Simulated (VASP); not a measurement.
## Geometry relaxation, with input and output: AlInSbAs (part 4 of 6)

Continued. System: AlInSbAs (interface cell, 16 atoms in the cell). Method: Kohn-Sham DFT of a periodic cell, LDA, VASP PAW LDA potentials, recommended, no spin polarisation (VASP 6.6.1); cutoff 220 eV, 3×2×1 k-mesh, Gaussian smearing of 0.05 eV. 

Geometry of the input (Å; fractional positions):
```
4.3459  0.0000  0.0000
0.0000  6.1461  0.0000
0.0000  0.0000  17.3847
Al 0.0000  0.0000  0.0000
Al 0.5000  0.5000  0.1267
Al 0.0000  0.0000  0.2535
Al 0.5000  0.5000  0.3802
Sb 0.0000  0.2500  0.1267
Sb 0.5000  0.7500  0.0000
Sb 0.0000  0.2500  0.3802
Sb 0.5000  0.7500  0.2535
In 0.0000  0.0000  0.5070
In 0.5000  0.5000  0.6302
In 0.0000  0.0000  0.7535
In 0.5000  0.5000  0.8767
As 0.0000  0.2500  0.6302
As 0.5000  0.7500  0.5070
As 0.0000  0.2500  0.8767
As 0.5000  0.7500  0.7535
```

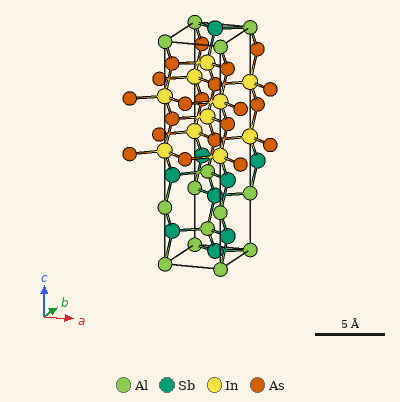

**Figure 1.** The geometry at step 2, counting from 0 (ball-and-stick view of the cell of the calculation, seen slightly off an axis; bonded neighbours outside the cell are drawn too).

Parts of OUTCAR, continued:
```
 Free energy of the ion-electron system (eV)
  ---------------------------------------------------
  ext. energy  EPLUGINS =         0.00000000
  ---------------------------------------------------
  free energy    TOTEN  =       -72.45838201 eV

  energy without entropy =      -72.45833616  energy(sigma->0) =      -72.45835908

 E-fermi :   4.7014     XC(G=0):  -9.1394

 val. band max:        4.5860125972   @ k =   0.0000   0.0000   0.0000
 cond. band min:       4.8167370746   @ k =   0.0000   0.0000   0.0000
 fundamental gap:      0.2307244774
 Fermi energy:         4.7013748588

 k-point     1 :       0.0000    0.0000    0.0000
  band No.  band energies     occupation
      1     -10.0374      2.00000
      2      -9.9936      2.00000
      3      -9.9401      2.00000
      4      -9.8910      2.00000
      5      -9.8780      2.00000
      6      -9.8613      2.00000
      7      -9.8610      2.00000
      8      -9.8457      2.00000
      9      -9.8428      2.00000
     10      -9.8274      2.00000
     11      -9.8200      2.00000
     12      -9.8022      2.00000
     13      -9.7915      2.00000
     14      -9.7751      2.00000
     15      -9.7627      2.00000
     16      -9.7615      2.00000
     17      -9.7594      2.00000
     18      -9.7566      2.00000
     19      -9.7538      2.00000
     20      -9.7418      2.00000
     21      -7.1720      2.00000
     22      -6.6628      2.00000
     23      -6.1632      2.00000
     24      -5.6715      2.00000
     25      -5.4761      2.00000
     26      -5.1310      2.00000
     27      -4.4879      2.00000
     28      -4.2617      2.00000
     29      -1.3774      2.00000
     30      -1.1140      2.00000
     31      -0.9813      2.00000
     32      -0.2963      2.00000
     33      -0.2534      2.00000
     34       1.2525      2.00000
     35       1.2636      2.00000
     36       1.6062      2.00000
     37       1.6110      2.00000
     38       1.7314      2.00000
     39       1.9333      2.00000
     40       2.1386      2.00000
     41       2.4932      2.00000
     42       2.5171      2.00000
     43       2.5791      2.00000
     44       3.3600      2.00000
     45       3.3905      2.00000
     46       3.4520      2.00000
     47       3.4759      2.00000
     48       4.2314      2.00000
     49       4.2860      2.00000
     50       4.4486      2.00000
     51       4.4948      2.00000
     52       4.5860      1.99890
     53       4.8167      0.00110
     54       5.7282      0.00000
     55       6.1480      0.00000
     56       6.1663      0.00000
     57       6.2473      0.00000
     58       6.4355      0.00000
     59       6.6901      0.00000
     60       6.9993      0.00000
     61       7.0336      0.00000
     62       7.7378      0.00000
     63       7.9071      0.00000
     64       7.9925      0.00000

 k-point     2 :       0.3333    0.0000    0.0000
  band No.  band energies     occupation
      1     -10.0311      2.00000
      2     -10.0203      2.00000
      3      -9.9722      2.00000
      4      -9.9454      2.00000
      5      -9.8640      2.00000
      6      -9.8520      2.00000
      7      -9.8392      2.00000
      8      -9.8305      2.00000
      9      -9.8225      2.00000
     10      -9.8187      2.00000
     11      -9.8173      2.00000
     12      -9.8122      2.00000
     13      -9.7843      2.00000
     14      -9.7813      2.00000
     15      -9.7749      2.00000
     16      -9.7698      2.00000
     17      -9.7608      2.00000
     18      -9.7521      2.00000
     19      -9.7457      2.00000
     20      -9.7451      2.00000
     21      -6.5321      2.00000
     22      -6.1180      2.00000
     23      -5.6710      2.00000
     24      -5.4762      2.00000
     25      -5.2580      2.00000
     26      -4.7072      2.00000
     27      -4.3285      2.00000
     28      -4.3161      2.00000
     29      -1.2173      2.00000
     30      -1.1126      2.00000
     31      -0.9309      2.00000
     32      -0.7601      2.00000
     33      -0.6989      2.00000
     34       0.3010      2.00000
     35       0.4880      2.00000
     36       1.0681      2.00000
     37       1.0755      2.00000
     38       1.4096      2.00000
     39       1.4425      2.00000
     40       1.8334      2.00000
     41       1.8602      2.00000
     42       2.0435      2.00000
     43       2.0624      2.00000
     44       2.2387      2.00000
     45       2.2866      2.00000
     46       2.6344      2.00000
     47       2.7074      2.00000
     48       2.7545      2.00000
     49       2.8112      2.00000
     50       2.9000      2.00000
     51       3.1604      2.00000
     52       4.2112      2.00000
     53       6.1828      0.00000
     54       6.1947      0.00000
     55       6.3157      0.00000
     56       6.3185      0.00000
     57       6.6725      0.00000
     58       6.6835      0.00000
     59       6.7631      0.00000
     60       6.8274      0.00000
     61       7.2489      0.00000
     62       7.5523      0.00000
     63       8.0137      0.00000
     64       8.0425      0.00000

 k-point     3 :       0.0000    0.5000    0.0000
  band No.  band energies     occupation
      1      -9.9939      2.00000
      2      -9.9927      2.00000
      3      -9.9458      2.00000
      4      -9.9435      2.00000
      5      -9.8650      2.00000
      6      -9.8625      2.00000
      7      -9.8495      2.00000
      8      -9.8484      2.00000
      9      -9.8399      2.00000
     10      -9.8388      2.00000
     11      -9.8353      2.00000
     12      -9.8350      2.00000
     13      -9.7761      2.00000
     14      -9.7747      2.00000
     15      -9.7613      2.00000
     16      -9.7609      2.00000
     17      -9.7557      2.00000
     18      -9.7534      2.00000
     19      -9.7449      2.00000
     20      -9.7438      2.00000
     21      -6.4915      2.00000
     22      -6.4891      2.00000
     23      -6.1313      2.00000
     24      -6.1309      2.00000
     25      -5.3310      2.00000
     26      -5.3294      2.00000
     27      -4.9653      2.00000
     28      -4.9632      2.00000
     29      -1.1470      2.00000
     30      -1.1457      2.00000
     31      -0.1238      2.00000
     32      -0.1225      2.00000
     33      -0.0066      2.00000
     34      -0.0056      2.00000
     35       1.0193      2.00000
     36       1.0198      2.00000
     37       2.8812      2.00000
     38       2.8818      2.00000
     39       2.9638      2.00000
     40       2.9669      2.00000
     41       2.9793      2.00000
     42       2.9798      2.00000
     43       3.2123      2.00000
     44       3.2134      2.00000
     45       3.2935      2.00000
     46       3.2948      2.00000
     47       3.3474      2.00000
     48       3.3486      2.00000
     49       3.5237      2.00000
     50       3.5247      2.00000
     51       3.5783      2.00000
     52       3.5815      2.00000
     53       5.3320      0.00000
     54       5.3336      0.00000
     55       6.3708      0.00000
     56       6.3718      0.00000
     57       6.4487      0.00000
     58       6.4494      0.00000
     59       6.6196      0.00000
     60       6.6206      0.00000
     61       7.4512      0.00000
     62       7.4522      0.00000
     63       8.0916      0.00000
     64       8.0937      0.00000

 k-point     4 :       0.3333    0.5000    0.0000
  band No.  band energies     occupation
      1     -10.0098      2.00000
      2     -10.0089      2.00000
      3      -9.9585      2.00000
      4      -9.9563      2.00000
      5      -9.8605      2.00000
      6      -9.8585      2.00000
      7      -9.8420      2.00000
      8      -9.8413      2.00000
      9      -9.8396      2.00000
     10      -9.8393      2.00000
     11      -9.8209      2.00000
     12      -9.8207      2.00000
     13      -9.7697      2.00000
     14      -9.7679      2.00000
     15      -9.7645      2.00000
     16      -9.7623      2.00000
     17      -9.7564      2.00000
     18      -9.7551      2.00000
     19      -9.7539      2.00000
     20      -9.7531      2.00000
     21      -6.0731      2.00000
     22      -6.0706      2.00000
     23      -5.7307      2.00000
     24      -5.7303      2.00000
     25      -4.8835      2.00000
     26      -4.8824      2.00000
     27      -4.5237      2.00000
     28      -4.5219      2.00000
     29      -1.0525      2.00000
     30      -1.0519      2.00000
     31      -0.8553      2.00000
     32      -0.8532      2.00000
     33      -0.4689      2.00000
     34      -0.4671      2.00000
     35      -0.3794      2.00000
     36      -0.3774      2.00000
     37       1.3987      2.00000
     38       1.3992      2.00000
     39       1.6024      2.00000
     40       1.6029      2.00000
     41       1.6265      2.00000
     42       1.6268      2.00000
     43       2.4004      2.00000
     44       2.4011      2.00000
     45       3.1527      2.00000
     46       3.1544      2.00000
     47       3.2722      2.00000
     48       3.2742      2.00000
     49       3.3045      2.00000
     50       3.3067      2.00000
     51       3.6311      2.00000
     52       3.6319      2.00000
     53       6.1866      0.00000
     54       6.1867      0.00000
     55       6.9319      0.00000
     56       6.9330      0.00000
     57       7.0290      0.00000
     58       7.0296      0.00000
     59       7.6394      0.00000
     60       7.6402      0.00000
     61       8.2791      0.00000
     62       8.2801      0.00000
     63       8.3470      0.00000
     64       8.3477      0.00000

------------------------ aborting loop because EDIFF is reached ----------------------------------------

  FORCE on cell =-STRESS in cart. coord.  units (eV):
  Direction    XX          YY          ZZ          XY          YZ          ZX
  --------------------------------------------------------------------------------------
  -------------------------------------------------------------------------------------
  Total       -4.4450069     -8.6368726     -0.1003010      0.0000000     -0.0049162      0.0000000
  in kB      -15.7590357    -30.6206007     -0.3556006      0.0000000     -0.0174295      0.0000000
  external PRESSURE =     -15.5784123 kB  Pullay stress =       0.0000000 kB

 VOLUME and BASIS-vectors are now :
 -----------------------------------------------------------------------------
  energy-cutoff  :      220.00
  volume of cell :      451.91
      direct lattice vectors                 reciprocal lattice vectors
     4.345936826  0.000000000  0.000000000     0.230099985  0.000000000  0.000000000
     0.000000000  6.146082800  0.000000000     0.000000000  0.162705260  0.000000000
     0.000000000  0.000000000 16.918878502     0.000000000  0.000000000  0.059105573

 POSITION                                       TOTAL-FORCE (eV/Angst)
 -----------------------------------------------------------------------------------
      0.00000      0.10058     16.87657         0.000000      0.006933     -0.006950
      2.17297      3.16910      2.19928         0.000000      0.010822      0.000093
      0.00000      0.09629      4.26592         0.000000      0.011227     -0.007418
      2.17297      3.17373      6.50539         0.000000      0.009995      0.010442
      0.00000      1.64524      2.11787         0.000000     -0.010395      0.005200
      2.17297      4.72881      0.06357         0.000000     -0.005188     -0.009255
      0.00000      1.65750      6.40023         0.000000     -0.012175      0.004926
      2.17297      4.71799      4.34648         0.000000     -0.002184     -0.006941
      0.00000      6.03590      8.56489         0.000000     -0.016002     -0.001427
      2.17297      2.93909     10.61990         0.000000     -0.007816     -0.004546
      0.00000      6.01274     12.75936         0.000000     -0.008071      0.009339
      2.17297      2.96331     14.81489         0.000000     -0.016778      0.008967
      0.00000      1.43938     10.66783         0.000000      0.010373     -0.006664
      2.17297      4.52509      8.53177         0.000000      0.008904     -0.015411
      0.00000      1.45169     14.84955         0.000000      0.007801      0.010332
      2.17297      4.51221     12.71125         0.000000      0.012555      0.009313
 -----------------------------------------------------------------------------------
    total drift:                                0.000000     -0.002968      0.000335

  FREE ENERGIE OF THE ION-ELECTRON SYSTEM (eV)
  ---------------------------------------------------
  free  energy   TOTEN  =       -72.4583820090 eV

  energy  without entropy=      -72.4583361567  energy(sigma->0) =      -72.45835908

 reached required accuracy - stopping structural energy minimisation
```

CONTCAR:
```
AlInSbAs
   1.00000000000000
     4.3459368255999999    0.0000000000000000    0.0000000000000000
     0.0000000000000000    6.1460828000000003    0.0000000000000000
     0.0000000000000000    0.0000000000000000   16.9188785024178898
  Al              Sb              In              As
     4     4     4     4
Direct
     0.0000000000000000    0.0163647382725341    0.9974994222190391
     0.5000000000000000    0.5156292663498333    0.1299895473296502
     0.0000000000000000    0.0156669378107457    0.2521396584751563
     0.5000000000000000    0.5163826302893735    0.3845049846423074
     0.0000000000000000    0.2676897727349398    0.1251779098563166
     0.5000000000000000    0.7694023722795857    0.0037573454675625
     0.0000000000000000    0.2696831733261485    0.3782894354433152
     0.5000000000000000    0.7676425206074550    0.2569011593401132
     0.0000000000000000    0.9820734159700668    0.5062328824442902
     0.5000000000000000    0.4782058375769156    0.6276951040469563
     0.0000000000000000    0.9783039598844837    0.7541492428216275
     0.5000000000000000    0.4821459823911370    0.8756425161281449
     0.0000000000000000    0.2341951226833635    0.6305282857546259
     0.5000000000000000    0.7362563213488647    0.5042752499020442
     0.0000000000000000    0.2361972917668013    0.8776913544744445
     0.5000000000000000    0.7341606567077515    0.7513054610544134

  0.00000000E+00  0.00000000E+00  0.00000000E+00
  0.00000000E+00  0.00000000E+00  0.00000000E+00
  0.00000000E+00  0.00000000E+00  0.00000000E+00
  0.00000000E+00  0.00000000E+00  0.00000000E+00
  0.00000000E+00  0.00000000E+00  0.00000000E+00
  0.00000000E+00  0.00000000E+00  0.00000000E+00
  0.00000000E+00  0.00000000E+00  0.00000000E+00
  0.00000000E+00  0.00000000E+00  0.00000000E+00
  0.00000000E+00  0.00000000E+00  0.00000000E+00
  0.00000000E+00  0.00000000E+00  0.00000000E+00
  0.00000000E+00  0.00000000E+00  0.00000000E+00
  0.00000000E+00  0.00000000E+00  0.00000000E+00
  0.00000000E+00  0.00000000E+00  0.00000000E+00
  0.00000000E+00  0.00000000E+00  0.00000000E+00
  0.00000000E+00  0.00000000E+00  0.00000000E+00
  0.00000000E+00  0.00000000E+00  0.00000000E+00
```

Trajectory as extended XYZ (Å, eV, eV/Å), 26 frames, from step=0 to step=25:
```
16
Lattice="4.3459 0.0000 0.0000 0.0000 6.1461 0.0000 0.0000 0.0000 17.3847" Properties=species:S:1:pos:R:3:forces:R:3 step=0 energy=-71.95230
Al    0.0000    0.0000    0.0000    0.0000   0.5820  -0.6230
Al    2.1730    3.0730    2.2034    0.0000   0.1029   0.0193
Al    0.0000    0.0000    4.4068    0.0000   0.1070  -0.0111
Al    2.1730    3.0730    6.6102    0.0000   0.6008   0.7212
Sb    0.0000    1.5365    2.2034    0.0000  -0.0997  -0.0033
Sb    2.1730    4.6096    0.0000    0.0000   0.6762   1.0835
Sb    0.0000    1.5365    6.6102    0.0000   0.4580  -0.7307
Sb    2.1730    4.6096    4.4068    0.0000  -0.0881   0.0169
In    0.0000    0.0000    8.8135    0.0000  -0.5864   0.6847
In    2.1730    3.0730   10.9563    0.0000  -0.0649  -0.0168
In    0.0000    0.0000   13.0991    0.0000  -0.0707   0.0066
In    2.1730    3.0730   15.2419    0.0000  -0.7884  -0.9973
As    0.0000    1.5365   10.9563    0.0000   0.0510   0.0006
As    2.1730    4.6096    8.8135    0.0000  -0.4729  -0.7844
As    0.0000    1.5365   15.2419    0.0000  -0.4435   0.6475
As    2.1730    4.6096   13.0991    0.0000   0.0368  -0.0137
16
Lattice="4.3459 0.0000 0.0000 0.0000 6.1461 0.0000 0.0000 0.0000 16.9575" Properties=species:S:1:pos:R:3:forces:R:3 step=1 energy=-72.31423
Al    0.0000    0.0281   16.9282    0.0000   0.2473  -0.3154
Al    2.1730    3.0780    2.1502    0.0000  -0.2114   0.1433
Al    0.0000    0.0052    4.2980    0.0000  -0.1945  -0.0897
Al    2.1730    3.1020    6.4817    0.0000   0.2823   0.4519
Sb    0.0000    1.5317    2.1491    0.0000   0.1890  -0.0985
Sb    2.1730    4.6422    0.0510    0.0000   0.4499   0.1770
Sb    0.0000    1.5586    6.4133    0.0000   0.4495  -0.1453
Sb    2.1730    4.6053    4.2993    0.0000   0.1728   0.1288
In    0.0000    6.1178    8.6292    0.0000  -0.4627   0.1113
In    2.1730    3.0699   10.6863    0.0000  -0.1726  -0.1312
In    0.0000    6.1427   12.7775    0.0000  -0.1921   0.0815
In    2.1730    3.0350   14.8204    0.0000  -0.4518  -0.1380
As    0.0000    1.5390   10.6871    0.0000   0.1882   0.0988
As    2.1730    4.5867    8.5601    0.0000  -0.2671  -0.4538
As    0.0000    1.5151   14.8978    0.0000  -0.2282   0.3142
As    2.1730    4.6113   12.7766    0.0000   0.2015  -0.1347
16
Lattice="4.3459 0.0000 0.0000 0.0000 6.1461 0.0000 0.0000 0.0000 16.8343" Properties=species:S:1:pos:R:3:forces:R:3 step=2 energy=-72.33264
Al    0.0000    0.0362   16.7966    0.0000   0.1151  -0.1921
Al    2.1730    3.0794    2.1348    0.0000  -0.3196   0.1813
Al    0.0000    0.0067    4.2666    0.0000  -0.2963  -0.1136
Al    2.1730    3.1104    6.4446    0.0000   0.1559   0.3356
Sb    0.0000    1.5303    2.1334    0.0000   0.2808  -0.1287
Sb    2.1730    4.6516    0.0656    0.0000   0.4158  -0.0719
Sb    0.0000    1.5650    6.3567    0.0000   0.4613   0.0287
Sb    2.1730    4.6041    4.2683    0.0000   0.2551   0.1653
In    0.0000    6.1096    8.5760    0.0000  -0.4397  -0.0577
In    2.1730    3.0690   10.6085    0.0000  -0.2103  -0.1676
In    0.0000    6.1417   12.6848    0.0000  -0.2348   0.1068
In    2.1730    3.0240   14.6990    0.0000  -0.3818   0.0911
As    0.0000    1.5397   10.6095    0.0000   0.2400   0.1282
As    2.1730    4.5802    8.4871    0.0000  -0.1738  -0.3187
As    0.0000    1.5090   14.7986    0.0000  -0.1309   0.1831
As    2.1730    4.6118   12.6836    0.0000   0.2631  -0.1699
16
Lattice="4.3459 0.0000 0.0000 0.0000 6.1461 0.0000 0.0000 0.0000 16.9328" Properties=species:S:1:pos:R:3:forces:R:3 step=3 energy=-72.40352
Al    0.0000    0.0490   16.8776    0.0000   0.0633   0.0658
Al    2.1730    3.0644    2.1568    0.0000   0.0054   0.1173
Al    0.0000    6.1389    4.2856    0.0000   0.0084  -0.0715
Al    2.1730    3.1255    6.5081    0.0000   0.0676   0.0003
Sb    0.0000    1.5435    2.1393    0.0000   0.0517  -0.0875
Sb    2.1730    4.6809    0.0753    0.0000   0.0426  -0.1763
Sb    0.0000    1.5940    6.3866    0.0000   0.1212   0.1398
Sb    2.1730    4.6161    4.3020    0.0000   0.0335   0.1422
In    0.0000    6.0802    8.6314    0.0000  -0.0562  -0.1729
In    2.1730    3.0575   10.6617    0.0000  -0.0093  -0.1496
In    0.0000    6.1289   12.7646    0.0000  -0.0262   0.0835
In    2.1730    2.9952   14.7778    0.0000   0.0173   0.2026
As    0.0000    1.5525   10.6782    0.0000  -0.0662   0.0720
As    2.1730    4.5657    8.5110    0.0000  -0.1032   0.0486
As    0.0000    1.4970   14.9023    0.0000  -0.0950  -0.1024
As    2.1730    4.6257   12.7489    0.0000  -0.0551  -0.1118
```

(Continued in part 5 of 6.)

Cost: the LDA cell relaxation behind this (16 atoms in its input) took 3.7 min of wall time on 8 MPI ranks of Intel Xeon Platinum 8375C (Ice Lake). Launch command: `mpirun -np 8 vasp_std > vasp.out`. The host was shared with other jobs, which can slow a run.

A second look at the settings:

A setting needs another look in the VASP run above. ENCUT = 220 eV lies below the default cutoff (ENMAX) of the Al potential. An incomplete basis shows most in the stress, where it acts as a false pressure (Pulay stress), and so also in a relaxed cell. The usual choice for stresses is about 1.3 times the largest ENMAX.

The run was repeated with this line in the INCAR, and nothing else changed:

```
ENCUT = 320
```

|  | first run | second run |
| --- | --- | --- |
| relaxed volume per atom (Å³) | 28.24 | 28.42 |
| relaxed length of the third cell vector (Å) | 16.919 | 17.025 |

With the change the relaxed volume per atom grows by 0.18 Å³ (0.6 %). As far as this setting goes, the second run's values are the better ones. The other settings and the input cell are as before, and weren't tested. The table's cell vectors are those of the input file, which needn't be the axes named or drawn above. Both runs hold part of the cell fixed (LATTICE_CONSTRAINTS).

Both runs used VASP 6.6.1, the later one in a build with local bug fixes that don't change this comparison. The second took 13 min on one core of an Intel Xeon 6975P-C, on a shared host.
